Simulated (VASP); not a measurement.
**A single sheet of CrBr2: what the settings do to the work function**

Aim: find which settings matter for a slab model of a single sheet of CrBr2, and what they cost.

Method: PBEsol, spin-polarised from a ferromagnetic start (one magnetic atom a cell); plane waves and PAW (Br, Cr), in the first sound run; inputs show where later runs differ, in VASP 6.6.1.

### 1. Set-up

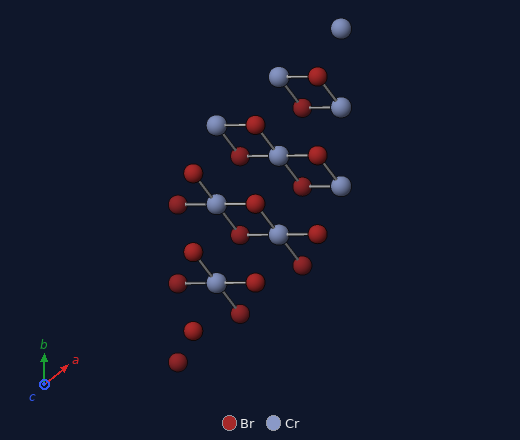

The cell as given, from above (bromine red, chromium light blue). 3×3×1 cells are drawn. Bonds to atoms that aren't drawn are left out.

The cell holds 3 atoms: 2 Br and 1 Cr. Its edges and angles: a = 4.168 Å, b = 4.168 Å, c = 18.016 Å, α = 90.0°, β = 90.0°, γ = 52.1°. It derives from CrBr2. 1 sheet cut from a layered arrangement of the crystal. Vacuum lies along c.

### 2. The base run

The base run sets the number that all others are held against.

The input, INCAR:

```
SYSTEM = CrBr2
PREC = Normal
ENCUT = 350
EDIFF = 1E-06
NELM = 120
ISMEAR = 0
SIGMA = 0.05
LREAL = .FALSE.
ALGO = Normal
GGA = PS
NBANDS = 17
ISPIN = 2
MAGMOM = 0 0 3
LMAXMIX = 4
LORBIT = 11
LWAVE = .FALSE.
LCHARG = .FALSE.
KPAR = 4
IDIPOL = 3
LDIPOL = .TRUE.
DIPOL = 0.5 0.5 0.5
LVHAR = .TRUE.
LVACPOTAV = .TRUE.
NEDOS = 1500
```

The input, POSCAR:

```
CrBr2
1.0
    4.1683699850      0.0000000000      0.0000000000
    2.5597016450      3.2898686630      0.0000000000
    0.0000000000      0.0000000000     18.0160793074
Br Cr
2 1
Direct
    0.5260881120      0.5260881120      0.5837052070
    0.2798100870      0.2798100870      0.4162947930
    0.9029490990      0.9029490990      0.5000000000
```

The input, KPOINTS:

```
Automatic mesh
0
Gamma
8 8 1
0 0 0
```

The projector-augmented-wave data sets are Br and Cr (PBE family, release 64).

On the command line:

```sh
$ mpirun -np 4 vasp_std
```

The program printed:

```text
[banner, memory and clock lines left out]
running    4 mpi-ranks, on    1 nodes
 distrk:  each k-point on    1 cores,    4 groups
 distr:  one band on    1 cores,    1 groups

 POSCAR found type information on POSCAR BrCr
 POSCAR found :  2 types and       3 ions
|                                                                             |
|               ----> ADVICE to this user running VASP <----                  |
|                                                                             |
|     You enforced a specific xc type in the INCAR file but a different       |
|     [... a line on the potential file left out ...]
|     I HOPE YOU KNOW WHAT YOU ARE DOING!                                     |
|                                                                             |

 LDA part: xc-table for (Slater+PW92), standard interpolation
 POSCAR, INCAR and KPOINTS ok, starting setup
 FFT: planning ... GRIDC
 FFT: planning ... GRID_SOFT
 FFT: planning ... GRID
 WAVECAR not read
 entering main loop
       N       E                     dE             d eps       ncg     rms          rms(c)
DAV:   1     0.141778092920E+03    0.14178E+03   -0.51179E+03  1428   0.618E+02
DAV:   2     0.816113998678E+01   -0.13362E+03   -0.12610E+03  1711   0.172E+02
DAV:   3    -0.148310065697E+02   -0.22992E+02   -0.22481E+02  2073   0.783E+01
DAV:   4    -0.156471109124E+02   -0.81610E+00   -0.81425E+00  1760   0.193E+01
DAV:   5    -0.156724381846E+02   -0.25327E-01   -0.25316E-01  2085   0.307E+00    0.109E+01
DAV:   6    -0.154665190545E+02    0.20592E+00   -0.10125E+01  2074   0.332E+01    0.906E+00
DAV:   7    -0.152251726847E+02    0.24135E+00   -0.76736E-01  1999   0.167E+01    0.454E+00
DAV:   8    -0.151142783536E+02    0.11089E+00   -0.25021E-01  2032   0.417E+00    0.210E+00
DAV:   9    -0.150234535262E+02    0.90825E-01   -0.57790E-02  2077   0.241E+00    0.790E-01
DAV:  10    -0.151358418175E+02   -0.11239E+00   -0.15400E-02  1927   0.819E-01    0.432E-01
DAV:  11    -0.152682513014E+02   -0.13241E+00   -0.39037E-02  1610   0.827E-01    0.321E-01
DAV:  12    -0.153763365677E+02   -0.10809E+00   -0.37995E-02  1752   0.884E-01    0.160E-01
DAV:  13    -0.154346824816E+02   -0.58346E-01   -0.11146E-02  1731   0.402E-01    0.918E-02
DAV:  14    -0.154610150439E+02   -0.26333E-01   -0.43069E-03  1878   0.234E-01    0.365E-02
DAV:  15    -0.154616122693E+02   -0.59723E-03   -0.20172E-04  1894   0.855E-02    0.162E-02
DAV:  16    -0.154617000274E+02   -0.87758E-04   -0.20365E-05  1727   0.243E-02    0.111E-02
DAV:  17    -0.154618616085E+02   -0.16158E-03   -0.28906E-05  1789   0.266E-02    0.491E-03
DAV:  18    -0.154620436734E+02   -0.18206E-03   -0.13656E-05  1869   0.156E-02    0.283E-03
DAV:  19    -0.154621213698E+02   -0.77696E-04   -0.53799E-06  1824   0.100E-02    0.196E-03
DAV:  20    -0.154621847751E+02   -0.63405E-04   -0.69825E-06  1710   0.982E-03    0.108E-03
DAV:  21    -0.154622091184E+02   -0.24343E-04   -0.18324E-06  1724   0.517E-03    0.644E-04
DAV:  22    -0.154622215170E+02   -0.12399E-04   -0.78463E-07  1490   0.344E-03    0.415E-04
DAV:  23    -0.154622264758E+02   -0.49588E-05   -0.36092E-07  1465   0.250E-03    0.228E-04
DAV:  24    -0.154622279556E+02   -0.14799E-05   -0.13673E-07  1377   0.169E-03    0.168E-04
DAV:  25    -0.154622287228E+02   -0.76711E-06   -0.29396E-08  1603   0.984E-04
|                                                                             |
|           W    W    AA    RRRRR   N    N  II  N    N   GGGG   !!!           |
|           W    W   A  A   R    R  NN   N  II  NN   N  G    G  !!!           |
|           W    W  A    A  R    R  N N  N  II  N N  N  G       !!!           |
|           W WW W  AAAAAA  RRRRR   N  N N  II  N  N N  G  GGG   !            |
|           WW  WW  A    A  R   R   N   NN  II  N   NN  G    G                |
|           W    W  A    A  R    R  N    N  II  N    N   GGGG   !!!           |
|                                                                             |
|     Did not find any points to average over, which means that no vacuum     |
|     field-free region was found. Please increase the size of  your cell     |
|     in the dimension of the dipole correction to obtain accurate            |
|     workfunction values.                                                    |
|                                                                             |

   1 F= -.15462229E+02 E0= -.15462229E+02  d E =-.114905E-10  mag=     4.0000
```

It took 15 s on 4 MPI ranks of Intel Xeon 6975P-C (Granite Rapids), shared host; peak memory 1 GiB.

The logs omit lines about the potential files and the build; timing stands in the text.

Parts of OUTCAR (step 2):

```text
ion  position               nearest neighbor table
   1  0.526  0.526  0.584-   3 2.55   3 2.55
   2  0.280  0.280  0.416-   3 2.55   3 2.55
   3  0.903  0.903  0.500-   2 2.55   2 2.55   1 2.55   1 2.55

  LATTYP: Found a base centered orthorhombic cell.
 ALAT       =     3.6621099994
 B/A-ratio  =     2.0450882145
 C/A-ratio  =     4.9195898840

 Subroutine GETGRP returns: Found  4 space group operations
 (whereof  2 operations were pure point group operations)

The static configuration has the point symmetry C_1h.
 The point group associated with its full space group is C_2h.

 Found     21 irreducible k-points:

   k-points           NKPTS =     21   k-points in BZ     NKDIM =     21   number of bands    NBANDS=     17

   dimension x,y,z NGX =    20 NGY =   20 NGZ =   84
   dimension x,y,z NGXF=    40 NGYF=   40 NGZF=  168

   ENCUT  =  350.0 eV  25.72 Ry    5.07 a.u.   6.36  6.36 27.48*2*pi/ulx,y,z

   NELECT =      20.0000    total number of electrons

 k-points in reciprocal lattice and weights: Automatic mesh
   0.00000000  0.00000000  0.00000000       0.016
   0.12500000  0.00000000  0.00000000       0.062
   0.25000000  0.00000000  0.00000000       0.062
   0.37500000  0.00000000  0.00000000       0.062
   0.50000000  0.00000000  0.00000000       0.031
   0.12500000  0.12500000  0.00000000       0.031
   0.25000000  0.12500000  0.00000000       0.062
   0.37500000  0.12500000  0.00000000       0.062
   0.50000000  0.12500000  0.00000000       0.062
[...]
-0.37500000  0.37500000  0.00000000       0.031
   0.50000000  0.50000000  0.00000000       0.016

 dipolmoment           0.000000      0.000000      0.000001 electrons x Angstroem

 average (electrostatic) potential at core
       1 -68.8370       2 -68.8371       3 -50.6460

 E-fermi :  -2.4734

 spin component 1
 k-point     1 :       0.0000    0.0000    0.0000
  band No.  band energies     occupation
    ...
      8      -5.0853      1.00000
      9      -4.1559      1.00000
     10      -3.7237      1.00000
     11      -3.6007      1.00000
     12      -2.7485      1.00000
     13      -1.7483      0.00000
     14       0.1953      0.00000
     15       0.9658      0.00000
     16       2.1516      0.00000
     17       2.3031      0.00000

 k-point     2 :       0.1250    0.0000    0.0000
  band No.  band energies     occupation
    ...
      8      -5.3080      1.00000
      9      -3.8767      1.00000
     10      -3.6898      1.00000
     11      -3.4761      1.00000
     12      -2.8546      1.00000
     13      -2.0419      0.00000
     14       0.7110      0.00000
     15       1.4444      0.00000
     16       2.3625      0.00000
     17       2.4943      0.00000

 k-point     3 :       0.2500    0.0000    0.0000
  band No.  band energies     occupation
    ...
      8      -5.4748      1.00000
      9      -3.7301      1.00000
     10      -3.6553      1.00000
     11      -3.3487      1.00000
     12      -2.9481      1.00000
     13      -2.1895      0.00000
     14       1.5745      0.00000
     15       1.8873      0.00000
     16       2.8322      0.00000
     17       2.9391      0.00000

 k-point     4 :       0.3750    0.0000    0.0000
  band No.  band energies     occupation
    ...
      8      -5.6284      1.00000
      9      -3.7882      1.00000
     10      -3.6725      1.00000
     11      -3.4521      1.00000
     12      -2.7871      1.00000
     13      -1.9526      0.00000
     14       1.4271      0.00000
     15       1.6362      0.00000
     16       3.5216      0.00000
     17       3.7439      0.00000

 k-point     5 :       0.5000    0.0000    0.0000
  band No.  band energies     occupation
    ...
      8      -5.6074      1.00000
      9      -3.8587      1.00000
     10      -3.7200      1.00000
     11      -3.4900      1.00000
     12      -2.7047      1.00000
     13      -1.7897      0.00000
     14       1.2101      0.00000
     15       1.4207      0.00000
     16       3.8172      0.00000
     17       4.2854      0.00000

 k-point     6 :       0.1250    0.1250    0.0000
  band No.  band energies     occupation
    ...
      8      -5.1673      1.00000
      9      -4.1599      1.00000
     10      -3.6779      1.00000
     11      -3.3725      1.00000
     12      -2.9300      1.00000
     13      -1.7610      0.00000
     14       0.5187      0.00000
     15       1.5690      0.00000
     16       2.2165      0.00000
     17       2.4573      0.00000

  Total       -1.1951959     -1.6471551     -1.1842390      0.2904413     -0.1584444     -0.3240327
  in kB       -7.7507649    -10.6816899     -7.6797105      1.8834926     -1.0275010     -2.1013302
  external PRESSURE =      -8.7040551 kB  Pullay stress =       0.0000000 kB

  energy-cutoff  :      350.00
  volume of cell :      247.06
      direct lattice vectors                 reciprocal lattice vectors
     4.168369985  0.000000000  0.000000000     0.239901929 -0.186657106  0.000000000
     2.559701645  3.289868663  0.000000000     0.000000000  0.303963502  0.000000000
     0.000000000  0.000000000 18.016079307     0.000000000  0.000000000  0.055505972

 POSITION                                       TOTAL-FORCE (eV/Angst)
 -----------------------------------------------------------------------------------
      3.53956      1.73076     10.51608        -0.107573     -0.052601     -0.376088
      1.88258      0.92054      7.50000         0.107573      0.052601      0.376088
      6.07511      2.97058      9.00804         0.000000      0.000000      0.000000
 -----------------------------------------------------------------------------------
    total drift:                                0.000107      0.000052      0.000076

  FREE ENERGIE OF THE ION-ELECTRON SYSTEM (eV)
  ---------------------------------------------------
  free  energy   TOTEN  =       -15.4622287228 eV

  energy  without entropy=      -15.4622287227  energy(sigma->0) =      -15.46222872

 vacuum level on the upper side and lower side of the slab         2.395         2.394

 total charge
# of ion       s       p       d       tot
------------------------------------------
    1        1.603   3.222   0.020   4.845
    2        1.603   3.222   0.020   4.845
    3        0.283   0.310   4.241   4.833
--------------------------------------------------
tot          3.489   6.754   4.281  14.524

 magnetization (x)
# of ion       s       p       d       tot
------------------------------------------
    1        0.000  -0.039   0.009  -0.029
    2        0.000  -0.039   0.009  -0.029
    3        0.058   0.034   3.662   3.754
--------------------------------------------------
tot          0.059  -0.045   3.681   3.695

[... 6 further parts left out ...]
```

The cell holds one magnetic atom, so no antiferromagnetic order fits into it. The gap is read on the k-mesh alone, so it is an upper bound where the band edges lie off the mesh. LASPH is off, so gradient terms of the non-spherical density inside the spheres are left out; for open d or f shells this can shift gaps and moments. The PAW data sets were made with PBE, which is usual practice but a small mismatch for other functionals. The data set Cr keeps the semicore shell frozen, which is cheaper and a little less accurate.

This step gave:

| Item | Value |
| --- | --- |
| electronic cycles | 25 |
| electrons | 20 |
| free energy (TOTEN) | -15.46 eV |
| Fermi energy | -2.473 eV |
| moment of the cell, from the last line of the log | 4 μB |
| metallic | no |
| dipole moment | 0, 0, 1.00e-6 e·Å |
| vacuum levels | 2.395, 2.394 eV |
| ionisation potentials of the upper and lower face | 5.073, 5.072 eV |
| electron affinities of the upper and lower face | 4.602, 4.601 eV |
| highest filled level below the vacuum | 5.073 eV |
| gap on the k-mesh | 0.4714 eV |
| least direct gap on the k-mesh | 0.6207 eV |

Spin moment in the PAW sphere by atom:

| atom | spin moment in the PAW sphere (μB) |
| --- | --- |
| Br1 | -0.03 |
| Br2 | -0.03 |
| Cr3 | 3.75 |

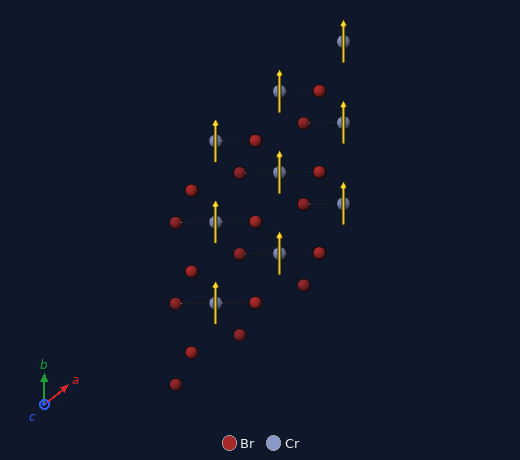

Spin moment in the PAW sphere as arrows, the longest 3.75 μB. Up and down stand for the sign. Arrows give size and sign along the axis of quantisation, drawn up and down the page. Bonds to atoms that aren't drawn are left out. 3×3×1 cells are drawn.

Zero at the Fermi level. Table of planar average of the electrostatic potential by height:

| height (Å) | planar average of the electrostatic potential (eV) |
| --- | --- |
| 0 | 4.87 |
| 2 | 4.87 |
| 4 | 4.87 |
| 6 | 4.53 |
| 8 | -5.04 |
| 10 | -4.90 |
| 12 | 4.51 |
| 14 | 4.87 |
| 16 | 4.87 |

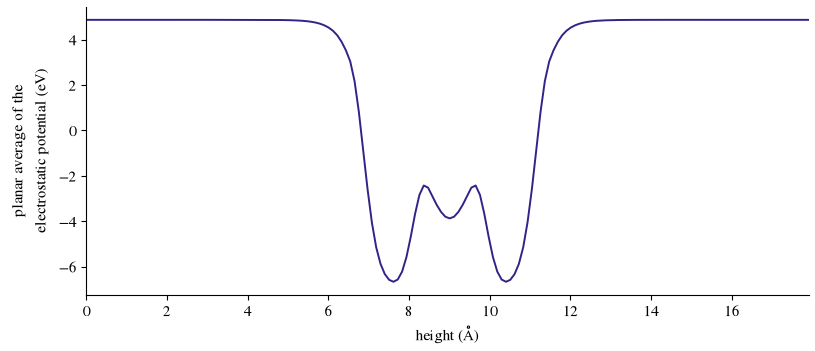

Planar average of the electrostatic potential against height.

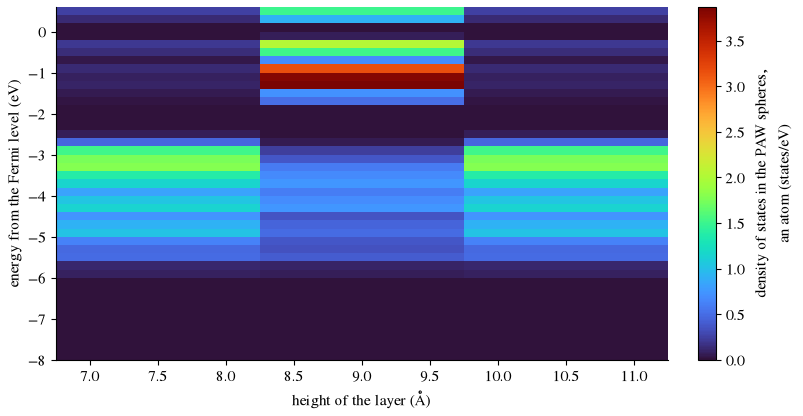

Density of states in the PAW spheres, an atom over height of the layer and energy from the Fermi level.

Force by atom:

| atom | x (eV/Å) | y (eV/Å) | z (eV/Å) | size |
| --- | --- | --- | --- | --- |
| Br1 | -0.108 | -0.053 | -0.376 | 0.395 |
| Br2 | 0.108 | 0.053 | 0.376 | 0.395 |
| Cr3 | 0.000 | 0.000 | 0.000 | 0.000 |

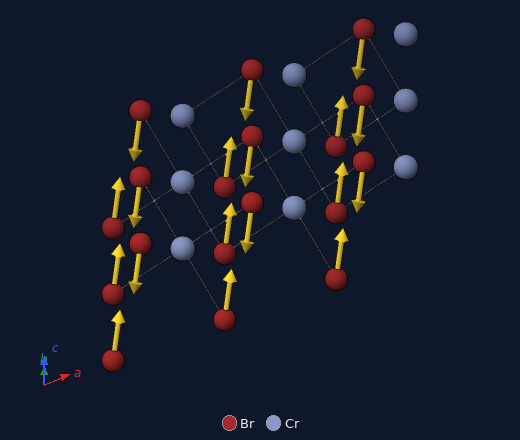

Force as arrows, the longest 0.395 eV/Å. Bonds to atoms that aren't drawn are left out. 3×3×1 cells are drawn.

The highest filled level lies 5.07 eV below the vacuum at the upper face.

The map of layer states is cut here 0.5 eV above the Fermi level, so it leaves out the states above that.

### Rerun: LASPH was left off

The input of the single point in step 2 doesn't set LASPH, which is off by default. Inside the PAW spheres, exchange and correlation then miss part of what the density's non-spherical shape contributes. That usually matters most for d and f shells, such as those of Cr, and VASP doesn't warn of it.

The log of the same run has this warning:

```text
 -----------------------------------------------------------------------------
|                                                                             |
|           W    W    AA    RRRRR   N    N  II  N    N   GGGG   !!!           |
|           W    W   A  A   R    R  NN   N  II  NN   N  G    G  !!!           |
|           W    W  A    A  R    R  N N  N  II  N N  N  G       !!!           |
|           W WW W  AAAAAA  RRRRR   N  N N  II  N  N N  G  GGG   !            |
|           WW  WW  A    A  R   R   N   NN  II  N   NN  G    G                |
|           W    W  A    A  R    R  N    N  II  N    N   GGGG   !!!           |
|                                                                             |
|     Did not find any points to average over, which means that no vacuum     |
|     field-free region was found. Please increase the size of  your cell     |
|     in the dimension of the dipole correction to obtain accurate            |
|     workfunction values.                                                    |
|                                                                             |
 -----------------------------------------------------------------------------
```

Levels are measured from the potential in the vacuum, so it has to be flat there. Widening the vacuum shows whether it was wide enough.

The rerun turns LASPH on and has 16 Å more vacuum, with the slab unchanged. Its thresholds are tighter too, and the first input is also run with tightened thresholds, to tell their effect from the setting's. Gentler mixing helps it to converge. Changes to INCAR:

```diff
-EDIFF = 1E-06
+EDIFF = 1E-08
-NELM = 120
+NELM = 500
+AMIN = 0.01
+AMIX = 0.1
+BMIX = 1
+AMIX_MAG = 0.4
+BMIX_MAG = 1
+LASPH = .TRUE.
```

Started by `mpirun -np 4 vasp_std`, it ends with:

```text
DAV:  59    -0.154814731812E+02   -0.74066E-07   -0.38455E-10  1586   0.928E-05    0.178E-05
DAV:  60    -0.154814732546E+02   -0.73375E-07   -0.19317E-10  1266   0.829E-05    0.117E-05
DAV:  61    -0.154814732629E+02   -0.82409E-08   -0.26834E-11  1664   0.477E-05
```

The runs of the test:

| run | LASPH | cell height (Å) | gap (eV) | direct gap (eV) | largest atomic moment (μB) | valence top below the vacuum, lower face (eV) | wall time |
| --- | --- | --- | --- | --- | --- | --- | --- |
| first run | off | 18.0 | 0.471 | 0.621 | 3.754 | 5.072 | 15 s |
| tighter thresholds and a steadier solver | off | 18.0 | 0.471 | 0.621 | 3.754 | 5.074 | 84 s |
| test | on | 26.0 | 0.524 | 0.672 | 3.750 | 5.081 | 2.4 min |
| rerun | on | 34.0 | 0.524 | 0.672 | 3.750 | 5.081 | 3.5 min |

The last two rows agree within 0.001 eV and 0.001 μB, so these results are converged in these settings to about that. The rerun's log still has the warning on the vacuum. The first run was on 4 MPI ranks of Intel Xeon 6975P-C (Granite Rapids), shared host. The new runs used another build of VASP 6.6.1, on 4 MPI ranks of AMD EPYC (Zen 4) in a virtual machine, shared host.

Other runs of this study shared this setting, and were rerun too:

| run | quantity | first | rerun | wall time, on various hosts |
| --- | --- | --- | --- | --- |
| PBEsol single point, SIGMA 0.02 eV, with tighter thresholds too in the rerun | gap (eV) | 0.471 | 0.524 | 15 s (4 ranks) → 3.6 min (4 ranks) |
|  | direct gap (eV) | 0.621 | 0.672 |  |
| PBEsol single point, SIGMA 0.4 eV, with tighter thresholds too in the rerun | largest atomic moment (μB) | 3.751 | 3.748 | 15 s (4 ranks) → 3.5 min (4 ranks) |

The gap goes from 0.471 to 0.524 eV (+11.2 %) and the direct gap goes from 0.621 to 0.672 eV (+8.2 %). These values supersede the first ones. Other numbers and conclusions above still rest on the first settings, and may be off too.

(Part 1 of 5 ends here.)

[Lines on the potential files, build, host, timing and source positions are cut from VASP's logs without a mark.]

[Logs are printed without paths, hosts, clocks, repeated set-up lines and the standing remarks that a program may print on its own settings, such as how far it seeks lower states.]

[Hosts, paths, dates, database ids (printed as entryN), source tags and the programs' standing remarks are cut or masked in the printed files.]

[Runs that stopped without an error message from VASP are left out.]

[In band tables of VASP the shares of atoms and orbitals are scaled to a sum of 1 inside the atoms' spheres.]
